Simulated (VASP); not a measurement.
Geometry relaxation of Re (part 5 of 6)

Continued. System: Re (interface cell, 12 atoms in the cell). Method: Kohn-Sham DFT of a periodic cell, PBEsol, VASP PAW PBE potentials, recommended, no spin polarisation (VASP 6.6.1); cutoff 520 eV, 19×19×3 k-mesh, methfessel-paxton of 0.1 eV. 

Geometry of the input (Å; fractional positions):
```
2.7524  -0.0000  0.0000
-1.3762  2.3837  0.0000
0.0000  0.0000  26.6267
Re 0.0000  0.0000  0.0000
Re 0.3333  0.6667  0.0833
Re 0.0000  0.0000  0.1667
Re 0.3333  0.6667  0.2500
Re 0.6667  0.3333  0.3333
Re 0.0000  0.0000  0.4167
Re 0.6667  0.3333  0.5000
Re 0.0000  0.0000  0.5833
Re 0.3333  0.6667  0.6667
Re 0.6667  0.3333  0.7500
Re 0.3333  0.6667  0.8333
Re 0.6667  0.3333  0.9167
```

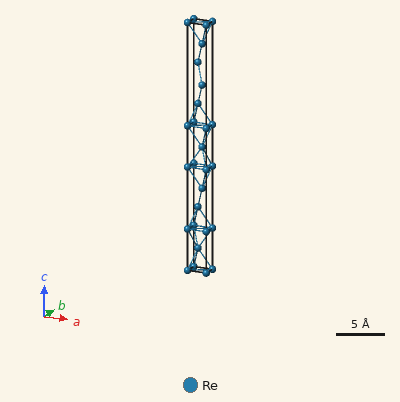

*The input geometry (ball-and-stick view of the cell of the calculation, seen slightly off an axis). An atom can appear more than once, as a periodic image.*

Parts of OUTCAR, continued
```
  FORCE on cell =-STRESS in cart. coord.  units (eV):
  Direction    XX          YY          ZZ          XY          YZ          ZX
  --------------------------------------------------------------------------------------
  -------------------------------------------------------------------------------------
  Total       -0.4127875     -0.4127875      0.0123299      0.0000000      0.0000000      0.0000000
  in kB       -3.7815242     -3.7815241      0.1129538      0.0000000      0.0000000      0.0000000
  external PRESSURE =      -2.4833648 kB  Pullay stress =       0.0000000 kB

 VOLUME and BASIS-vectors are now :
 -----------------------------------------------------------------------------
  energy-cutoff  :      520.00
  volume of cell :      174.89
      direct lattice vectors                 reciprocal lattice vectors
     2.752427840  0.000000000  0.000000000     0.363315610  0.209760366  0.000000000
    -1.376213920  2.383672420  0.000000000     0.000000000  0.419520733  0.000000000
     0.000000000  0.000000000 26.656782764     0.000000000  0.000000000  0.037513904

 POSITION                                       TOTAL-FORCE (eV/Angst)
 -----------------------------------------------------------------------------------
      0.00000      0.00000     26.65420         0.000000     -0.000000     -0.004314
     -0.00000      1.58912      2.23226        -0.000000      0.000000      0.011299
      0.00000      0.00000      4.43193         0.000000     -0.000000     -0.011299
     -0.00000      1.58912      6.66678        -0.000000      0.000000      0.004314
      1.37622      0.79456      8.88301         0.000000     -0.000000     -0.004314
      0.00000      0.00000     11.11786        -0.000000      0.000000      0.011299
      1.37622      0.79456     13.31753         0.000000     -0.000000     -0.011299
      2.75243      0.00000     15.55237        -0.000000      0.000000      0.004314
     -0.00000      1.58912     17.76861        -0.000000     -0.000000     -0.004314
      1.37622      0.79456     20.00345         0.000000      0.000000      0.011299
     -0.00000      1.58912     22.20312        -0.000000     -0.000000     -0.011299
      1.37622      0.79456     24.43797        -0.000000      0.000000      0.004314
 -----------------------------------------------------------------------------------
    total drift:                               -0.000000     -0.000000     -0.000013

  FREE ENERGIE OF THE ION-ELECTRON SYSTEM (eV)
  ---------------------------------------------------
  free  energy   TOTEN  =      -160.1040056065 eV

  energy  without entropy=     -160.1036440097  energy(sigma->0) =     -160.10388507

--------------------------------------- Ionic step       14  -------------------------------------------

 number of electron      84.0000001 magnetization

------------------------ aborting loop because EDIFF is reached ----------------------------------------

  FORCE on cell =-STRESS in cart. coord.  units (eV):
  Direction    XX          YY          ZZ          XY          YZ          ZX
  --------------------------------------------------------------------------------------
  -------------------------------------------------------------------------------------
  Total       -0.4142960     -0.4142960      0.0057942      0.0000000      0.0000000      0.0000000
  in kB       -3.7953259     -3.7953259      0.0530804      0.0000000      0.0000000      0.0000000
  external PRESSURE =      -2.5125238 kB  Pullay stress =       0.0000000 kB

 VOLUME and BASIS-vectors are now :
 -----------------------------------------------------------------------------
  energy-cutoff  :      520.00
  volume of cell :      174.89
      direct lattice vectors                 reciprocal lattice vectors
     2.752427840  0.000000000  0.000000000     0.363315610  0.209760366  0.000000000
    -1.376213920  2.383672420  0.000000000     0.000000000  0.419520733  0.000000000
     0.000000000  0.000000000 26.656907632     0.000000000  0.000000000  0.037513729

 POSITION                                       TOTAL-FORCE (eV/Angst)
 -----------------------------------------------------------------------------------
      0.00000      0.00000     26.65430        -0.000000      0.000000     -0.001465
     -0.00000      1.58912      2.23227         0.000000     -0.000000      0.012369
      1.37621      2.38367      4.43196        -0.000000      0.000000     -0.012369
     -0.00000      1.58912      6.66684         0.000000     -0.000000      0.001465
      1.37622      0.79456      8.88303        -0.000000      0.000000     -0.001465
      0.00000      0.00000     11.11790         0.000000     -0.000000      0.012369
      1.37622      0.79456     13.31760        -0.000000      0.000000     -0.012369
     -0.00000      0.00000     15.55247         0.000000     -0.000000      0.001465
     -0.00000      1.58912     17.76866        -0.000000      0.000000     -0.001465
      1.37622      0.79456     20.00354         0.000000     -0.000000      0.012369
     -0.00000      1.58912     22.20323        -0.000000      0.000000     -0.012369
      1.37622      0.79456     24.43811         0.000000     -0.000000      0.001465
 -----------------------------------------------------------------------------------
    total drift:                               -0.000000     -0.000000     -0.000013

  FREE ENERGIE OF THE ION-ELECTRON SYSTEM (eV)
  ---------------------------------------------------
  free  energy   TOTEN  =      -160.1040407774 eV

  energy  without entropy=     -160.1036643867  energy(sigma->0) =     -160.10391531

--------------------------------------- Ionic step       15  -------------------------------------------

 number of electron      84.0000001 magnetization

 Free energy of the ion-electron system (eV)
  ---------------------------------------------------
  ext. energy  EPLUGINS =         0.00000000
  ---------------------------------------------------
  free energy    TOTEN  =      -160.10407969 eV

  energy without entropy =     -160.10366661  energy(sigma->0) =     -160.10394199

 E-fermi :   7.9813     XC(G=0): -13.8704

 val. band max:        7.9794188508   @ k =   0.0000   0.2632   0.3333
 cond. band min:       7.9853996281   @ k =   0.0000   0.2105   0.3333
 fundamental gap:      0.0059807773
 Fermi energy:         7.9813026618

 k-point     1 :       0.0000    0.0000    0.0000
  band No.  band energies     occupation
      1      -2.1301      2.00000
      2      -1.8002      2.00000
      3      -1.8002      2.00000
      4      -0.8926      2.00000
      5      -0.8926      2.00000
      6       0.2295      2.00000
      7       0.2552      2.00000
      8       0.9767      2.00000
      9       0.9767      2.00000
     10       1.1429      2.00000
     11       1.1562      2.00000
     12       1.1562      2.00000
     13       5.3330      2.00000
     14       5.4719      2.00000
     15       5.5913      2.00000
     16       5.5913      2.00000
     17       5.9379      2.00000
     18       5.9379      2.00000
     19       5.9379      2.00000
     20       5.9379      2.00000
     21       6.0207      2.00000
     22       6.0207      2.00000
     23       6.0220      2.00000
     24       6.0220      2.00000
     25       6.1296      2.00000
     26       6.1296      2.00000
     27       6.1296      2.00000
     28       6.1296      2.00000
     29       6.1584      2.00000
     30       6.1584      2.00000
     31       6.1834      2.00000
     32       6.1834      2.00000
     33       6.2778      2.00000
     34       6.3632      2.00000
     35       6.3632      2.00000
     36       6.3965      2.00000
     37       6.3965      2.00000
     38       6.3965      2.00000
     39       6.3965      2.00000
     40       6.6394      2.00000
     41       6.6394      2.00000
     42       6.8678      2.00000
     43       6.8678      2.00000
     44       6.8678      2.00000
     45       6.8678      2.00000
     46       7.6067      2.00000
     47       7.6067      2.00000
     48       8.4726     -0.00000
     49       8.6152     -0.00000
     50       8.6216     -0.00000

 k-point     2 :       0.0526   -0.0000    0.0000
  band No.  band energies     occupation
      1      -2.0146      2.00000
      2      -1.6879      2.00000
      3      -1.6874      2.00000
      4      -0.7858      2.00000
      5      -0.7856      2.00000
      6       0.3382      2.00000
      7       0.3637      2.00000
      8       1.0918      2.00000
      9       1.0946      2.00000
     10       1.2544      2.00000
     11       1.2686      2.00000
     12       1.2705      2.00000
     13       5.2031      2.00000
     14       5.3204      2.00000
     15       5.4713      2.00000
     16       5.4823      2.00000
     17       5.7368      2.00000
     18       5.7489      2.00000
     19       5.8446      2.00000
     20       5.8610      2.00000
     21       5.8716      2.00000
     22       6.0219      2.00000
     23       6.0350      2.00000
     24       6.0464      2.00000
     25       6.0579      2.00000
     26       6.0927      2.00000
     27       6.0937      2.00000
     28       6.0939      2.00000
     29       6.1187      2.00000
     30       6.2016      2.00000
     31       6.2187      2.00000
     32       6.2248      2.00000
     33       6.2544      2.00000
     34       6.4603      2.00000
     35       6.4830      2.00000
     36       6.4882      2.00000
     37       6.4948      2.00000
     38       6.4955      2.00000
     39       6.5039      2.00000
     40       6.6302      2.00000
     41       6.7191      2.00000
     42       6.8640      2.00000
     43       6.8811      2.00000
     44       6.9544      2.00000
     45       6.9712      2.00000
     46       7.3621      2.00000
     47       7.4077      2.00000
     48       8.1470     -0.04088
     49       8.3857     -0.00000
     50       8.4241     -0.00000

 k-point     3 :       0.1053   -0.0000    0.0000
  band No.  band energies     occupation
      1      -1.6771      2.00000
      2      -1.3624      2.00000
      3      -1.3580      2.00000
      4      -0.4795      2.00000
      5      -0.4778      2.00000
      6       0.6444      2.00000
      7       0.6720      2.00000
      8       1.4132      2.00000
      9       1.4383      2.00000
     10       1.5719      2.00000
     11       1.5837      2.00000
     12       1.6017      2.00000
     13       4.8671      2.00000
     14       4.9941      2.00000
     15       5.1132      2.00000
     16       5.1527      2.00000
     17       5.3082      2.00000
     18       5.3336      2.00000
     19       5.4978      2.00000
     20       5.5167      2.00000
     21       5.5405      2.00000
     22       5.7734      2.00000
     23       5.7828      2.00000
     24       5.8500      2.00000
     25       5.9685      2.00000
     26       6.0042      2.00000
     27       6.0645      2.00000
     28       6.2754      2.00000
     29       6.2889      2.00000
     30       6.3982      2.00000
     31       6.4317      2.00000
     32       6.4428      2.00000
     33       6.4588      2.00000
     34       6.5233      2.00000
     35       6.5578      2.00000
     36       6.5703      2.00000
     37       6.7196      2.00000
     38       6.7432      2.00000
     39       6.7465      2.00000
     40       6.7634      2.00000
     41       6.7742      2.00000
     42       6.7833      2.00000
     43       6.9492      2.00000
     44       6.9626      2.00000
     45       7.1338      2.00000
     46       7.2183      2.00000
     47       7.2606      2.00000
     48       7.4878      2.00000
     49       8.0802     -0.04784
     50       8.1061     -0.07076

 k-point     4 :       0.1579    0.0000    0.0000
  band No.  band energies     occupation
      1      -1.1455      2.00000
      2      -0.8585      2.00000
      3      -0.8409      2.00000
      4      -0.0211      2.00000
      5      -0.0122      2.00000
      6       1.0735      2.00000
      7       1.1240      2.00000
      8       1.8580      2.00000
      9       1.9613      2.00000
     10       2.0247      2.00000
     11       2.0349      2.00000
     12       2.1006      2.00000
     13       4.4202      2.00000
     14       4.5061      2.00000
     15       4.6786      2.00000
     16       4.7328      2.00000
     17       4.8424      2.00000
     18       4.9785      2.00000
     19       5.0355      2.00000
     20       5.1122      2.00000
     21       5.1264      2.00000
     22       5.4001      2.00000
     23       5.4325      2.00000
     24       5.5234      2.00000
     25       5.6183      2.00000
     26       5.7626      2.00000
     27       5.8982      2.00000
     28       6.1699      2.00000
     29       6.3954      2.00000
     30       6.4545      2.00000
     31       6.5270      2.00000
     32       6.5909      2.00000
     33       6.5955      2.00000
     34       6.6317      2.00000
     35       6.6459      2.00000
     36       6.7664      2.00000
     37       6.8170      2.00000
     38       6.8192      2.00000
     39       6.8412      2.00000
     40       6.8613      2.00000
     41       7.1308      2.00000
     42       7.1655      2.00000
     43       7.1740      2.00000
     44       7.2064      2.00000
     45       7.2771      2.00000
     46       7.3136      2.00000
     47       7.6049      2.00000
     48       7.6923      2.00034
     49       7.8674      2.06837
     50       7.8912      2.02321

 k-point     5 :       0.2105    0.0000    0.0000
  band No.  band energies     occupation
      1      -0.4715      2.00000
      2      -0.2414      2.00000
      3      -0.1902      2.00000
      4       0.4990      2.00000
      5       0.5315      2.00000
      6       1.4810      2.00000
      7       1.5871      2.00000
      8       2.2371      2.00000
      9       2.4113      2.00000
     10       2.5006      2.00000
     11       2.5347      2.00000
     12       2.6390      2.00000
     13       3.9094      2.00000
     14       3.9761      2.00000
     15       4.2832      2.00000
     16       4.4447      2.00000
     17       4.4603      2.00000
     18       4.4844      2.00000
     19       4.6051      2.00000
     20       4.7815      2.00000
     21       4.8660      2.00000
     22       5.0509      2.00000
     23       5.0875      2.00000
     24       5.1931      2.00000
     25       5.3849      2.00000
     26       5.4377      2.00000
     27       5.7981      2.00000
     28       5.8869      2.00000
     29       6.2277      2.00000
     30       6.2577      2.00000
     31       6.3667      2.00000
     32       6.4538      2.00000
     33       6.5178      2.00000
     34       6.7155      2.00000
     35       6.7910      2.00000
     36       6.8252      2.00000
     37       6.8316      2.00000
     38       7.1816      2.00000
     39       7.1825      2.00000
     40       7.2236      2.00000
     41       7.2716      2.00000
     42       7.3150      2.00000
     43       7.4781      2.00000
     44       7.5481      2.00000
     45       7.8126      2.03823
     46       7.8321      2.05597
     47       7.9944      0.78081
     48       8.0966     -0.06919
     49       8.1275     -0.05860
     50       8.1287     -0.05763

 [... the levels of 18 k-points are left out ...]

 k-point    24 :       0.3158    0.1053    0.0000
  band No.  band energies     occupation
      1       1.5262      2.00000
      2       1.5308      2.00000
      3       1.5610      2.00000
      4       1.8011      2.00000
      5       1.9000      2.00000
      6       1.9157      2.00000
      7       2.1327      2.00000
      8       2.1612      2.00000
      9       2.4456      2.00000
     10       2.6031      2.00000
     11       2.7045      2.00000
     12       2.7594      2.00000
     13       3.0201      2.00000
     14       3.1405      2.00000
     15       3.2682      2.00000
     16       3.5805      2.00000
     17       3.6078      2.00000
     18       3.8430      2.00000
     19       4.1501      2.00000
     20       4.2252      2.00000
     21       4.5605      2.00000
     22       4.9202      2.00000
     23       5.3813      2.00000
     24       5.4110      2.00000
     25       5.6110      2.00000
     26       5.7621      2.00000
     27       5.7875      2.00000
     28       5.9717      2.00000
     29       5.9788      2.00000
     30       6.0015      2.00000
     31       6.2113      2.00000
     32       6.3385      2.00000
     33       6.6207      2.00000
     34       6.7919      2.00000
     35       6.8515      2.00000
     36       6.9495      2.00000
     37       7.1826      2.00000
     38       7.2261      2.00000
     39       7.3069      2.00000
     40       7.3778      2.00000
     41       7.4635      2.00000
     42       8.2982     -0.00007
     43       8.3883     -0.00000
     44       9.1601     -0.00000
     45       9.2682     -0.00000
     46       9.7467     -0.00000
     47       9.7827     -0.00000
     48       9.8102     -0.00000
     49      10.2376      0.00000
     50      10.2658      0.00000

 [... further k-points ...]

------------------------ aborting loop because EDIFF is reached ----------------------------------------

  FORCE on cell =-STRESS in cart. coord.  units (eV):
  Direction    XX          YY          ZZ          XY          YZ          ZX
  --------------------------------------------------------------------------------------
  -------------------------------------------------------------------------------------
  Total       -0.4281507     -0.4281507     -0.0216178      0.0000000      0.0000000      0.0000000
  in kB       -3.9220756     -3.9220755     -0.1980300      0.0000000      0.0000000      0.0000000
  external PRESSURE =      -2.6807270 kB  Pullay stress =       0.0000000 kB

 VOLUME and BASIS-vectors are now :
 -----------------------------------------------------------------------------
  energy-cutoff  :      520.00
  volume of cell :      174.90
      direct lattice vectors                 reciprocal lattice vectors
     2.752427840  0.000000000  0.000000000     0.363315610  0.209760366  0.000000000
    -1.376213920  2.383672420  0.000000000     0.000000000  0.419520733  0.000000000
     0.000000000  0.000000000 26.658071265     0.000000000  0.000000000  0.037512091

 POSITION                                       TOTAL-FORCE (eV/Angst)
 -----------------------------------------------------------------------------------
     -0.00000      0.00000     26.65526        -0.000000     -0.000000      0.002728
     -0.00000      1.58912      2.23279        -0.000000      0.000000      0.000246
      0.00000      0.00000      4.43173         0.000000     -0.000000     -0.000246
     -0.00000      1.58912      6.66733         0.000000     -0.000000     -0.002728
      1.37622      0.79456      8.88321        -0.000000      0.000000      0.002728
      0.00000      0.00000     11.11881        -0.000000      0.000000      0.000246
      1.37622      0.79456     13.31775         0.000000     -0.000000     -0.000246
     -1.37621      2.38367     15.55335         0.000000     -0.000000     -0.002728
     -0.00000      1.58912     17.76924        -0.000000      0.000000      0.002728
      1.37622      0.79456     20.00484        -0.000000      0.000000      0.000246
     -0.00000      1.58912     22.20378         0.000000     -0.000000     -0.000246
      1.37622      0.79456     24.43937         0.000000     -0.000000     -0.002728
 -----------------------------------------------------------------------------------
    total drift:                               -0.000000     -0.000000     -0.000013

  FREE ENERGIE OF THE ION-ELECTRON SYSTEM (eV)
  ---------------------------------------------------
  free  energy   TOTEN  =      -160.1040796873 eV

  energy  without entropy=     -160.1036666066  energy(sigma->0) =     -160.10394199

 reached required accuracy - stopping structural energy minimisation
```

CONTCAR
```
Re
   1.00000000000000
     2.7524278400000002    0.0000000000000000    0.0000000000000000
    -1.3762139200000001    2.3836724199999999    0.0000000000000000
     0.0000000000000000    0.0000000000000000   26.6580712648730156
  Re
    12
Direct
     0.0000000000000000    0.0000000000000000    0.9998946159404621
     0.3333330000000032    0.6666669999999968    0.0837565901086401
     0.0000000000000000    0.0000000000000000    0.1662434098913599
     0.3333330000000032    0.6666669999999968    0.2501053840595379
     0.6666669999999968    0.3333330000000032    0.3332279459404642
     0.0000000000000000    0.0000000000000000    0.4170899301086359
     0.6666669999999968    0.3333330000000032    0.4995767398913620
     0.0000000000000000    1.0000000000000000    0.5834387140595400
     0.3333330000000032    0.6666669999999968    0.6665612859404600
     0.6666669999999968    0.3333330000000032    0.7504232601086379
```

(Continued in part 6 of 6.)

Run time: the PBEsol cell relaxation behind this (12 atoms in its input) took 92 min of wall time on 4 MPI ranks of Intel Xeon 6975P-C (Granite Rapids). Command: `mpirun -np 4 vasp_std > vasp.out`. The host was shared with other jobs, which can slow a run.

Checking the settings:

There is a warning in the output of the VASP run above:

```
Your highest band is occupied at some k-points! Unless you are
performing a calculation for an insulator or semiconductor, without
unoccupied bands, you have included TOO FEW BANDS!! Please increase
the parameter NBANDS in file INCAR to ensure that the highest band [...]
```

With 50 bands the highest one wasn't always empty. A run without an empty band can't tell whether further states should be occupied, and if they should, its results are off.

The run was repeated with this line in the INCAR, all else as before:

```
NBANDS = 70
```

The warning no longer appears.

|  | first run | second run |
| --- | --- | --- |
| energy per atom, σ → 0 (eV) | -13.3420 | -13.3420 |
| relaxed volume per atom (Å³) | 14.58 | 14.57 |

Here the values hardly move, which could only be known by checking. Both runs hold part of the cell fixed (LATTICE_CONSTRAINTS).

Both runs used VASP 6.6.1, the later one in a build with local bug fixes. The second took 78 min on one core of an Intel Xeon 6975P-C, on a shared host.
